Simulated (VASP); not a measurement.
# Geometry relaxation, with input and output: TiN (part 3 of 3)

The same run, continued: TiN (2 atoms in the cell); Kohn-Sham DFT of a periodic cell, PBE, VASP PAW PBE potentials, recommended, no spin polarisation (VASP 6.6.1); cutoff 350 eV, 12×12×12 k-mesh, Gaussian smearing of 0.02 eV. The structure derives from an entry of the Crystallography Open Database.

Geometry of the input (Å; fractional positions):
```
0.0000  2.1190  2.1190
2.1190  0.0000  2.1190
2.1190  2.1190  0.0000
Ti 0.0000  0.0000  0.0000
N  0.5000  0.5000  0.5000
```

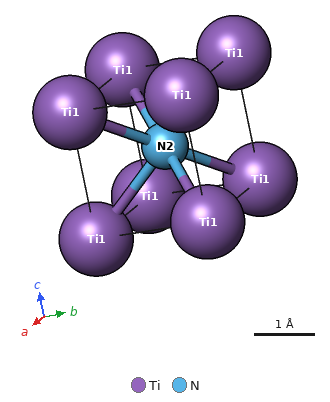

*The geometry at step 2, counting from 0 (ball-and-stick view of the cell of the calculation, seen slightly off an axis; atoms are numbered from 1 in the order of the input).*

Parts of OUTCAR, continued:
```
 -----------------------------------------------------------------------------
  energy-cutoff  :      350.00
  volume of cell :       19.03
      direct lattice vectors                 reciprocal lattice vectors
     0.000000000  2.119000000  2.119000000    -0.235960359  0.235960359  0.235960359
     2.119000000  0.000000000  2.119000000     0.235960359 -0.235960359  0.235960359
     2.119000000  2.119000000  0.000000000     0.235960359  0.235960359 -0.235960359

 POSITION                                       TOTAL-FORCE (eV/Angst)
 -----------------------------------------------------------------------------------
      0.00000      0.00000      0.00000        -0.000000     -0.000000     -0.000000
      2.11900      2.11900      2.11900         0.000000      0.000000      0.000000
 -----------------------------------------------------------------------------------
    total drift:                               -0.000000      0.000000     -0.000000

  FREE ENERGIE OF THE ION-ELECTRON SYSTEM (eV)
  ---------------------------------------------------
  free  energy   TOTEN  =       -19.6061766547 eV

  energy  without entropy=      -19.6057600446  energy(sigma->0) =      -19.60596835

--------------------------------------- Ionic step        2  -------------------------------------------

 number of electron      16.9999988 magnetization

------------------------ aborting loop because EDIFF is reached ----------------------------------------

  FORCE on cell =-STRESS in cart. coord.  units (eV):
  Direction    XX          YY          ZZ          XY          YZ          ZX
  --------------------------------------------------------------------------------------
  -------------------------------------------------------------------------------------
  Total        2.0146119      2.0146119      2.0146119      0.0000000      0.0000000      0.0000000
  in kB      182.7399085    182.7399085    182.7399085      0.0000000      0.0000000      0.0000000
  external PRESSURE =     182.7399085 kB  Pullay stress =       0.0000000 kB

 VOLUME and BASIS-vectors are now :
 -----------------------------------------------------------------------------
  energy-cutoff  :      350.00
  volume of cell :       17.66
      direct lattice vectors                 reciprocal lattice vectors
     0.000000000  2.067027194  2.067027194    -0.241893286  0.241893286  0.241893286
     2.067027194  0.000000000  2.067027194     0.241893286 -0.241893286  0.241893286
     2.067027194  2.067027194  0.000000000     0.241893286  0.241893286 -0.241893286

 POSITION                                       TOTAL-FORCE (eV/Angst)
 -----------------------------------------------------------------------------------
      4.13405      4.13405      4.13405        -0.000000      0.000000     -0.000000
      2.06703      2.06703      2.06703         0.000000     -0.000000      0.000000
 -----------------------------------------------------------------------------------
    total drift:                               -0.000000      0.000000     -0.000000

  FREE ENERGIE OF THE ION-ELECTRON SYSTEM (eV)
  ---------------------------------------------------
  free  energy   TOTEN  =       -19.5703701074 eV

  energy  without entropy=      -19.5700020520  energy(sigma->0) =      -19.57018608

--------------------------------------- Ionic step        3  -------------------------------------------

 number of electron      17.0000004 magnetization

------------------------ aborting loop because EDIFF is reached ----------------------------------------

  FORCE on cell =-STRESS in cart. coord.  units (eV):
  Direction    XX          YY          ZZ          XY          YZ          ZX
  --------------------------------------------------------------------------------------
  -------------------------------------------------------------------------------------
  Total       -0.0381387     -0.0381387     -0.0381387      0.0000000      0.0000000      0.0000000
  in kB       -3.2930105     -3.2930105     -3.2930105      0.0000000      0.0000000      0.0000000
  external PRESSURE =      -3.2930105 kB  Pullay stress =       0.0000000 kB

 VOLUME and BASIS-vectors are now :
 -----------------------------------------------------------------------------
  energy-cutoff  :      350.00
  volume of cell :       18.56
      direct lattice vectors                 reciprocal lattice vectors
     0.000000000  2.101283416  2.101283416    -0.237949815  0.237949815  0.237949815
     2.101283416  0.000000000  2.101283416     0.237949815 -0.237949815  0.237949815
     2.101283416  2.101283416  0.000000000     0.237949815  0.237949815 -0.237949815

 POSITION                                       TOTAL-FORCE (eV/Angst)
 -----------------------------------------------------------------------------------
      0.00000      0.00000      0.00000        -0.000000     -0.000000      0.000000
      2.10128      2.10128      2.10128         0.000000      0.000000     -0.000000
 -----------------------------------------------------------------------------------
    total drift:                               -0.000000      0.000000      0.000000

  FREE ENERGIE OF THE ION-ELECTRON SYSTEM (eV)
  ---------------------------------------------------
  free  energy   TOTEN  =       -19.6203990274 eV

  energy  without entropy=      -19.6199852915  energy(sigma->0) =      -19.62019216

--------------------------------------- Ionic step        4  -------------------------------------------

 number of electron      17.0000004 magnetization

 Free energy of the ion-electron system (eV)
  ---------------------------------------------------
  ext. energy  EPLUGINS =         0.00000000
  ---------------------------------------------------
  free energy    TOTEN  =       -19.62042266 eV

  energy without entropy =      -19.62000899  energy(sigma->0) =      -19.62021582

 E-fermi :  11.8092     XC(G=0): -13.1848

 val. band max:       11.8054783523   @ k =   0.5000   0.2500   0.0833
 cond. band min:      11.8111795689   @ k =   0.1667   0.0000   0.0000
 fundamental gap:      0.0057012166
 Fermi energy:        11.8092232046

 k-point     1 :       0.0000    0.0000    0.0000
  band No.  band energies     occupation
      1     -45.9513      2.00000
      2     -21.9268      2.00000
      3     -21.9268      2.00000
      4     -21.9268      2.00000
      5      -5.4328      2.00000
      6       9.7869      2.00000
      7       9.7869      2.00000
      8       9.7869      2.00000
      9      11.2175      2.00000
     10      11.2175      2.00000
     11      11.2175      2.00000
     12      12.4610      0.00000

 k-point     2 :       0.0833    0.0000    0.0000
  band No.  band energies     occupation
      1     -45.9441      2.00000
      2     -21.9774      2.00000
      3     -21.9309      2.00000
      4     -21.9309      2.00000
      5      -5.2927      2.00000
      6       9.0309      2.00000
      7       9.2242      2.00000
      8       9.2242      2.00000
      9      11.4126      2.00000
     10      11.4126      2.00000
     11      11.5866      2.00000
     12      13.0649      0.00000

 k-point     3 :       0.1667    0.0000    0.0000
  band No.  band energies     occupation
      1     -45.9240      2.00000
      2     -22.1137      2.00000
      3     -21.9421      2.00000
      4     -21.9421      2.00000
      5      -4.8953      2.00000
      6       7.6526      2.00000
      7       8.2738      2.00000
      8       8.2738      2.00000
      9      11.8112      0.88997
     10      11.8112      0.88992
     11      12.0827      0.00000
     12      14.2805      0.00000

 k-point     4 :       0.2500    0.0000    0.0000
  band No.  band energies     occupation
      1     -45.8962      2.00000
      2     -22.2952      2.00000
      3     -21.9573      2.00000
      4     -21.9573      2.00000
      5      -4.3130      2.00000
      6       6.2017      2.00000
      7       7.4168      2.00000
      8       7.4168      2.00000
      9      12.3561      0.00000
     10      12.3561      0.00000
     11      12.5987      0.00000
     12      15.5751      0.00000

 k-point     5 :       0.3333    0.0000    0.0000
  band No.  band energies     occupation
      1     -45.8682      2.00000
      2     -22.4715      2.00000
      3     -21.9725      2.00000
      4     -21.9725      2.00000
      5      -3.6592      2.00000
      6       4.9082      2.00000
      7       6.7632      2.00000
      8       6.7632      2.00000
      9      12.9519      0.00000
     10      12.9519      0.00000
     11      13.2448      0.00000
     12      16.7185      0.00000

 [... the levels of 18 k-points are left out ...]

 k-point    24 :      -0.4167    0.1667    0.0000
  band No.  band energies     occupation
      1     -45.8292      2.00000
      2     -22.5655      2.00000
      3     -22.1123      2.00000
      4     -22.0124      2.00000
      5      -3.1032      2.00000
      6       4.2261      2.00000
      7       6.2870      2.00000
      8       6.4378      2.00000
      9      13.1779      0.00000
     10      13.5143      0.00000
     11      14.0701      0.00000
     12      16.5208      0.00000

 [... further k-points ...]

------------------------ aborting loop because EDIFF is reached ----------------------------------------

  FORCE on cell =-STRESS in cart. coord.  units (eV):
  Direction    XX          YY          ZZ          XY          YZ          ZX
  --------------------------------------------------------------------------------------
  -------------------------------------------------------------------------------------
  Total       -0.0036070     -0.0036070     -0.0036070      0.0000000     -0.0000000      0.0000000
  in kB       -0.3117204     -0.3117204     -0.3117204      0.0000000     -0.0000000      0.0000000
  external PRESSURE =      -0.3117204 kB  Pullay stress =       0.0000000 kB

 VOLUME and BASIS-vectors are now :
 -----------------------------------------------------------------------------
  energy-cutoff  :      350.00
  volume of cell :       18.54
      direct lattice vectors                 reciprocal lattice vectors
     0.000000000  2.100646959  2.100646959    -0.238021909  0.238021909  0.238021909
     2.100646959  0.000000000  2.100646959     0.238021909 -0.238021909  0.238021909
     2.100646959  2.100646959  0.000000000     0.238021909  0.238021909 -0.238021909

 POSITION                                       TOTAL-FORCE (eV/Angst)
 -----------------------------------------------------------------------------------
      4.20129      4.20129      4.20129        -0.000000     -0.000000     -0.000000
      2.10065      2.10065      2.10065         0.000000      0.000000      0.000000
 -----------------------------------------------------------------------------------
    total drift:                               -0.000000      0.000000     -0.000000

  FREE ENERGIE OF THE ION-ELECTRON SYSTEM (eV)
  ---------------------------------------------------
  free  energy   TOTEN  =       -19.6204226555 eV

  energy  without entropy=      -19.6200089897  energy(sigma->0) =      -19.62021582

 reached required accuracy - stopping structural energy minimisation
```

CONTCAR:
```
TiN
   1.00000000000000
     0.0000000000000000    2.1006469585574101    2.1006469585574101
     2.1006469585574101    0.0000000000000000    2.1006469585574101
     2.1006469585574101    2.1006469585574101    0.0000000000000000
  Ti              N
     1     1
Direct
     1.0000000000000000    1.0000000000000000    1.0000000000000000
     0.5000000000000000    0.5000000000000000    0.5000000000000000

  0.00000000E+00  0.00000000E+00  0.00000000E+00
  0.00000000E+00  0.00000000E+00  0.00000000E+00
```

Trajectory as extended XYZ (Å, eV, eV/Å), 4 frames, from step=0 to step=3:
```
2
Lattice="0.0000 2.1190 2.1190 2.1190 0.0000 2.1190 2.1190 2.1190 0.0000" Properties=species:S:1:pos:R:3:forces:R:3 step=0 energy=-19.60618
Ti    0.0000    0.0000    0.0000    0.0000   0.0000   0.0000
N     2.1190    2.1190    2.1190    0.0000   0.0000   0.0000
2
Lattice="0.0000 2.0670 2.0670 2.0670 0.0000 2.0670 2.0670 2.0670 0.0000" Properties=species:S:1:pos:R:3:forces:R:3 step=1 energy=-19.57037
Ti    4.1341    4.1341    4.1341    0.0000   0.0000   0.0000
N     2.0670    2.0670    2.0670    0.0000   0.0000   0.0000
2
Lattice="0.0000 2.1013 2.1013 2.1013 0.0000 2.1013 2.1013 2.1013 0.0000" Properties=species:S:1:pos:R:3:forces:R:3 step=2 energy=-19.62040
Ti    0.0000    0.0000    0.0000    0.0000   0.0000   0.0000
N     2.1013    2.1013    2.1013    0.0000   0.0000   0.0000
2
Lattice="0.0000 2.1006 2.1006 2.1006 0.0000 2.1006 2.1006 2.1006 0.0000" Properties=species:S:1:pos:R:3:forces:R:3 step=3 energy=-19.62042
Ti    4.2013    4.2013    4.2013    0.0000   0.0000   0.0000
N     2.1006    2.1006    2.1006    0.0000   0.0000   0.0000
```

Cost: the PBE cell relaxation behind this (2 atoms in its input) needed 1.8 min of wall time on one MPI rank of Intel Xeon Platinum 8259CL (Skylake/Cascade Lake). The command was `mpirun -np 1 vasp_std > vasp.out`. The host was shared, so the time is rough.

Refining the calculation:

A setting needs another look in the VASP run above. ENCUT = 350 eV lies below the default cutoff (ENMAX) of the N potential. An incomplete basis shows most in the stress, where it acts as a false pressure (Pulay stress), and so also in a relaxed cell. The usual choice for stresses is about 1.3 times the largest ENMAX.

The run was repeated with this line in the INCAR, all else as before:

```
ENCUT = 520
```

|  | first run | second run |
| --- | --- | --- |
| relaxed volume per atom (Å³) | 9.27 | 9.59 |
| relaxed length of the first cell vector (Å) | 2.971 | 3.005 |

With the change the relaxed volume per atom grows by 0.32 Å³ (3.5 %). As far as this setting goes, the second run's values are the better ones. The other settings and the input cell are as before, and weren't tested.

Both runs used VASP 6.6.1, the later one in a build with local bug fixes that don't change this comparison. The second took 81 s on one core of an Intel Xeon 6975P-C, on a shared host.
